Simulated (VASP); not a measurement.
## SiC: geometry relaxation (part 3 of 3)

Continued. System: SiC (F-43m, 2 atoms in the cell). Method: Kohn-Sham DFT of a periodic cell, PBE, VASP PAW PBE potentials, recommended, no spin polarisation (VASP 6.6.1); cutoff 200 eV, 12×12×12 k-mesh, Gaussian smearing of 0.02 eV. The structure derives from an entry of the Crystallography Open Database.

Geometry of the input (Å; fractional positions):
```
0.0000  2.1790  2.1790
2.1790  0.0000  2.1790
2.1790  2.1790  0.0000
Si 0.0000  0.0000  0.0000
C  0.2500  0.2500  0.2500
```

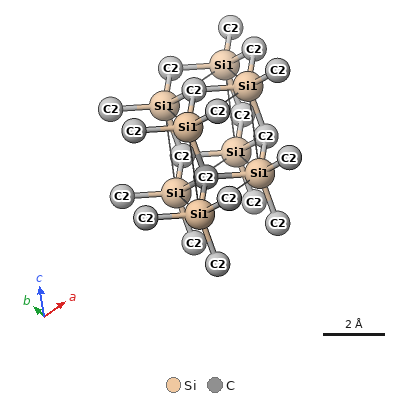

The geometry at step 3, counting from 0 (ball-and-stick view of the cell of the calculation, seen slightly off an axis; neighbours outside the cell are drawn fainter; atoms are numbered from 1 in the order of the input).

**Parts of OUTCAR, continued**
```
  FREE ENERGIE OF THE ION-ELECTRON SYSTEM (eV)
  ---------------------------------------------------
  free  energy   TOTEN  =       -15.2437827449 eV

  energy  without entropy=      -15.2437827449  energy(sigma->0) =      -15.24378274

--------------------------------------- Ionic step        4  -------------------------------------------

 number of electron       8.0000000 magnetization

------------------------ aborting loop because EDIFF is reached ----------------------------------------

  FORCE on cell =-STRESS in cart. coord.  units (eV):
  Direction    XX          YY          ZZ          XY          YZ          ZX
  --------------------------------------------------------------------------------------
  -------------------------------------------------------------------------------------
  Total       -0.0147970     -0.0147970     -0.0147970      0.0000000     -0.0000000     -0.0000000
  in kB       -1.2471535     -1.2471535     -1.2471535      0.0000000     -0.0000000     -0.0000000
  external PRESSURE =      -1.2471535 kB  Pullay stress =       0.0000000 kB

 VOLUME and BASIS-vectors are now :
 -----------------------------------------------------------------------------
  energy-cutoff  :      200.00
  volume of cell :       19.01
      direct lattice vectors                 reciprocal lattice vectors
     0.000000000  2.118255774  2.118255774    -0.236043261  0.236043261  0.236043261
     2.118255774  0.000000000  2.118255774     0.236043261 -0.236043261  0.236043261
     2.118255774  2.118255774  0.000000000     0.236043261  0.236043261 -0.236043261

 POSITION                                       TOTAL-FORCE (eV/Angst)
 -----------------------------------------------------------------------------------
      0.00000      0.00000      0.00000        -0.000000     -0.000000      0.000000
      1.05913      1.05913      1.05913         0.000000      0.000000     -0.000000
 -----------------------------------------------------------------------------------
    total drift:                                0.000004      0.000004      0.000003

  FREE ENERGIE OF THE ION-ELECTRON SYSTEM (eV)
  ---------------------------------------------------
  free  energy   TOTEN  =       -15.2439835033 eV

  energy  without entropy=      -15.2439835033  energy(sigma->0) =      -15.24398350

--------------------------------------- Ionic step        5  -------------------------------------------

 number of electron       8.0000000 magnetization

------------------------ aborting loop because EDIFF is reached ----------------------------------------

  FORCE on cell =-STRESS in cart. coord.  units (eV):
  Direction    XX          YY          ZZ          XY          YZ          ZX
  --------------------------------------------------------------------------------------
  -------------------------------------------------------------------------------------
  Total        0.0488054      0.0488054      0.0488054      0.0000000     -0.0000000      0.0000000
  in kB        4.1206023      4.1206023      4.1206023      0.0000000     -0.0000000      0.0000000
  external PRESSURE =       4.1206023 kB  Pullay stress =       0.0000000 kB

 VOLUME and BASIS-vectors are now :
 -----------------------------------------------------------------------------
  energy-cutoff  :      200.00
  volume of cell :       18.98
      direct lattice vectors                 reciprocal lattice vectors
     0.000000000  2.117040889  2.117040889    -0.236178717  0.236178717  0.236178717
     2.117040889  0.000000000  2.117040889     0.236178717 -0.236178717  0.236178717
     2.117040889  2.117040889  0.000000000     0.236178717  0.236178717 -0.236178717

 POSITION                                       TOTAL-FORCE (eV/Angst)
 -----------------------------------------------------------------------------------
      0.00000      0.00000      0.00000        -0.000000      0.000000      0.000000
      1.05852      1.05852      1.05852         0.000000     -0.000000     -0.000000
 -----------------------------------------------------------------------------------
    total drift:                                0.000004      0.000004      0.000003

  FREE ENERGIE OF THE ION-ELECTRON SYSTEM (eV)
  ---------------------------------------------------
  free  energy   TOTEN  =       -15.2439557432 eV

  energy  without entropy=      -15.2439557432  energy(sigma->0) =      -15.24395574

--------------------------------------- Ionic step        6  -------------------------------------------

 number of electron       8.0000000 magnetization

------------------------ aborting loop because EDIFF is reached ----------------------------------------

  FORCE on cell =-STRESS in cart. coord.  units (eV):
  Direction    XX          YY          ZZ          XY          YZ          ZX
  --------------------------------------------------------------------------------------
  -------------------------------------------------------------------------------------
  Total       -0.0659786     -0.0659786     -0.0659786     -0.0000000     -0.0000000     -0.0000000
  in kB       -5.5532313     -5.5532313     -5.5532313     -0.0000000     -0.0000000     -0.0000000
  external PRESSURE =      -5.5532313 kB  Pullay stress =       0.0000000 kB

 VOLUME and BASIS-vectors are now :
 -----------------------------------------------------------------------------
  energy-cutoff  :      200.00
  volume of cell :       19.04
      direct lattice vectors                 reciprocal lattice vectors
     0.000000000  2.119235715  2.119235715    -0.235934114  0.235934114  0.235934114
     2.119235715 -0.000000000  2.119235715     0.235934114 -0.235934114  0.235934114
     2.119235715  2.119235715  0.000000000     0.235934114  0.235934114 -0.235934114

 POSITION                                       TOTAL-FORCE (eV/Angst)
 -----------------------------------------------------------------------------------
      0.00000      0.00000      0.00000        -0.000000     -0.000000     -0.000000
      1.05962      1.05962      1.05962         0.000000      0.000000      0.000000
 -----------------------------------------------------------------------------------
    total drift:                                0.000004      0.000004      0.000003

  FREE ENERGIE OF THE ION-ELECTRON SYSTEM (eV)
  ---------------------------------------------------
  free  energy   TOTEN  =       -15.2439262327 eV

  energy  without entropy=      -15.2439262327  energy(sigma->0) =      -15.24392623

--------------------------------------- Ionic step        7  -------------------------------------------

 number of electron       8.0000000 magnetization

 Free energy of the ion-electron system (eV)
  ---------------------------------------------------
  ext. energy  EPLUGINS =         0.00000000
  ---------------------------------------------------
  free energy    TOTEN  =       -15.24398681 eV

  energy without entropy =      -15.24398681  energy(sigma->0) =      -15.24398681

 E-fermi :   9.3893     XC(G=0): -11.7475

 val. band max:        9.2164357746   @ k =   0.0000   0.0000   0.0000
 cond. band min:      10.3984239158   @ k =   0.5000   0.5000   0.0000
 fundamental gap:      1.1819881413
 Fermi energy:         9.3892650659

 k-point     1 :       0.0000    0.0000    0.0000
  band No.  band energies     occupation
      1      -7.1060      2.00000
      2       9.2164      2.00000
      3       9.2164      2.00000
      4       9.2164      2.00000
      5      16.1038      0.00000
      6      17.0662      0.00000
      7      17.0662      0.00000
      8      17.0662      0.00000

 k-point     2 :       0.0833    0.0000    0.0000
  band No.  band energies     occupation
      1      -6.9611      2.00000
      2       8.4957      2.00000
      3       9.1241      2.00000
      4       9.1242      2.00000
      5      16.3170      0.00000
      6      17.2583      0.00000
      7      17.2583      0.00000
      8      17.3412      0.00000

 k-point     3 :       0.1667    0.0000    0.0000
  band No.  band energies     occupation
      1      -6.5319      2.00000
      2       6.7020      2.00000
      3       8.9248      2.00000
      4       8.9248      2.00000
      5      16.1354      0.00000
      6      17.6310      0.00000
      7      17.6310      0.00000
      8      18.4100      0.00000

 k-point     4 :       0.2500    0.0000    0.0000
  band No.  band energies     occupation
      1      -5.8328      2.00000
      2       4.6319      2.00000
      3       8.5724      2.00000
      4       8.5724      2.00000
      5      15.7872      0.00000
      6      17.6413      0.00000
      7      17.6413      0.00000
      8      19.4253      0.00000

 k-point     5 :       0.3333    0.0000    0.0000
  band No.  band energies     occupation
      1      -4.9011      2.00000
      2       2.6254      2.00000
      3       8.3261      2.00000
      4       8.3261      2.00000
      5      15.4960      0.00000
      6      17.2714      0.00000
      7      17.2714      0.00000
      8      19.9109      0.00000

 [... the levels of 18 k-points are left out ...]

 k-point    24 :      -0.4167    0.1667    0.0000
  band No.  band energies     occupation
      1      -2.9367      2.00000
      2       0.7076      2.00000
      3       5.9464      2.00000
      4       7.6200      2.00000
      5      14.6028      0.00000
      6      17.6081      0.00000
      7      18.2121      0.00000
      8      21.6350      0.00000

 [... further k-points ...]

------------------------ aborting loop because EDIFF is reached ----------------------------------------

  FORCE on cell =-STRESS in cart. coord.  units (eV):
  Direction    XX          YY          ZZ          XY          YZ          ZX
  --------------------------------------------------------------------------------------
  -------------------------------------------------------------------------------------
  Total        0.0012469      0.0012469      0.0012469     -0.0000000      0.0000000      0.0000000
  in kB        0.1051405      0.1051405      0.1051405     -0.0000000      0.0000000      0.0000000
  external PRESSURE =       0.1051405 kB  Pullay stress =       0.0000000 kB

 VOLUME and BASIS-vectors are now :
 -----------------------------------------------------------------------------
  energy-cutoff  :      200.00
  volume of cell :       19.00
      direct lattice vectors                 reciprocal lattice vectors
     0.000000000  2.117949023  2.117949023    -0.236077448  0.236077448  0.236077448
     2.117949023 -0.000000000  2.117949023     0.236077448 -0.236077448  0.236077448
     2.117949023  2.117949023  0.000000000     0.236077448  0.236077448 -0.236077448

 POSITION                                       TOTAL-FORCE (eV/Angst)
 -----------------------------------------------------------------------------------
      0.00000      0.00000      0.00000        -0.000000     -0.000000     -0.000000
      1.05897      1.05897      1.05897         0.000000      0.000000      0.000000
 -----------------------------------------------------------------------------------
    total drift:                                0.000004      0.000004      0.000003

  FREE ENERGIE OF THE ION-ELECTRON SYSTEM (eV)
  ---------------------------------------------------
  free  energy   TOTEN  =       -15.2439868079 eV

  energy  without entropy=      -15.2439868079  energy(sigma->0) =      -15.24398681

 reached required accuracy - stopping structural energy minimisation
```

**CONTCAR**
```
SiC
   1.00000000000000
     0.0000000000000000    2.1179490234155964    2.1179490234155964
     2.1179490234155964   -0.0000000000000000    2.1179490234155964
     2.1179490234155964    2.1179490234155964    0.0000000000000000
  Si              C
     1     1
Direct
     0.0000000000000000    0.0000000000000000    0.0000000000000000
     0.2500000000000000    0.2500000000000000    0.2500000000000000

  0.00000000E+00  0.00000000E+00  0.00000000E+00
  0.00000000E+00  0.00000000E+00  0.00000000E+00
```

**Trajectory as extended XYZ (Å, eV, eV/Å), 7 frames, from step=0 to step=6**
```
2
Lattice="0.0000 2.1790 2.1790 2.1790 0.0000 2.1790 2.1790 2.1790 0.0000" Properties=species:S:1:pos:R:3:forces:R:3 step=0 energy=-15.11619
Si    0.0000    0.0000    0.0000    0.0000   0.0000   0.0000
C     1.0895    1.0895    1.0895    0.0000   0.0000   0.0000
2
Lattice="0.0000 2.0253 2.0253 2.0253 0.0000 2.0253 2.0253 2.0253 0.0000" Properties=species:S:1:pos:R:3:forces:R:3 step=1 energy=-14.88654
Si    0.0000    0.0000    0.0000    0.0000   0.0000   0.0000
C     1.0127    1.0127    1.0127    0.0000   0.0000   0.0000
2
Lattice="0.0000 2.1203 2.1203 2.1203 0.0000 2.1203 2.1203 2.1203 0.0000" Properties=species:S:1:pos:R:3:forces:R:3 step=2 energy=-15.24378
Si    0.0000    0.0000    0.0000    0.0000   0.0000   0.0000
C     1.0602    1.0602    1.0602    0.0000   0.0000   0.0000
2
Lattice="0.0000 2.1183 2.1183 2.1183 0.0000 2.1183 2.1183 2.1183 0.0000" Properties=species:S:1:pos:R:3:forces:R:3 step=3 energy=-15.24398
Si    0.0000    0.0000    0.0000    0.0000   0.0000   0.0000
C     1.0591    1.0591    1.0591    0.0000   0.0000   0.0000
2
Lattice="0.0000 2.1170 2.1170 2.1170 0.0000 2.1170 2.1170 2.1170 0.0000" Properties=species:S:1:pos:R:3:forces:R:3 step=4 energy=-15.24396
Si    0.0000    0.0000    0.0000    0.0000   0.0000   0.0000
C     1.0585    1.0585    1.0585    0.0000   0.0000   0.0000
2
Lattice="0.0000 2.1192 2.1192 2.1192 -0.0000 2.1192 2.1192 2.1192 0.0000" Properties=species:S:1:pos:R:3:forces:R:3 step=5 energy=-15.24393
Si    0.0000    0.0000    0.0000    0.0000   0.0000   0.0000
C     1.0596    1.0596    1.0596    0.0000   0.0000   0.0000
2
Lattice="0.0000 2.1179 2.1179 2.1179 -0.0000 2.1179 2.1179 2.1179 0.0000" Properties=species:S:1:pos:R:3:forces:R:3 step=6 energy=-15.24399
Si    0.0000    0.0000    0.0000    0.0000   0.0000   0.0000
C     1.0590    1.0590    1.0590    0.0000   0.0000   0.0000
```

**Key numbers**

```tsv
quantity	value
outcome	converged
space group (tolerance 0.01 Å)	F-43m (216)
electrons treated	8
free energy	−15.2440 eV
Fermi energy	9.389 eV
gap on the k-point mesh	1.18 eV
pressure	0.01 GPa
final volume	19.00 Å³
largest force (length of the vector) at the end	under 0.001 eV/Å
final cell	a = 2.995 Å, b = 2.995 Å, c = 2.995 Å, α = 60.00°, β = 60.00°, γ = 60.00°
wall time	5.4 s
peak memory	0.11 GiB
```

**Remarks**

The volume changed by more than 5 % on the plane waves of the start, so the result carries a basis error; a second relaxation from the end is advised.

Hardware: one MPI rank of Intel Xeon 6975P-C (Granite Rapids). The host was shared with other jobs.

A second look at the settings:

There is a fault in the input of the VASP run above. ENCUT = 200 eV lies below the default cutoff (ENMAX) of the C potential. An incomplete basis shows most in the stress, where it acts as a false pressure (Pulay stress), and so also in a relaxed cell. The usual choice for stresses is about 1.3 times the largest ENMAX.

The run was repeated with this line in the INCAR, and nothing else changed:

```
ENCUT = 520
```

|  | first run | second run |
| --- | --- | --- |
| relaxed volume per atom (Å³) | 9.50 | 10.50 |
| relaxed length of the first cell vector (Å) | 2.995 | 3.097 |
| gap on the k mesh (eV) | 1.18 | 1.37 |

With the change the relaxed volume per atom grows by 1.00 Å³ (11 %) and the gap rises by 0.19 eV. As far as this setting goes, the second run's values are the better ones. The other settings and the input cell are as before, and weren't tested.

Both runs used VASP 6.6.1, the later one in a build with local bug fixes that don't change this comparison. The second took 15 s on one core of an Intel Xeon 6975P-C, on a shared host.

Command line:

```sh
cat potpaw_PBE.64/Si/POTCAR potpaw_PBE.64/C/POTCAR > POTCAR
mpirun -np 1 vasp_std > vasp.out
```
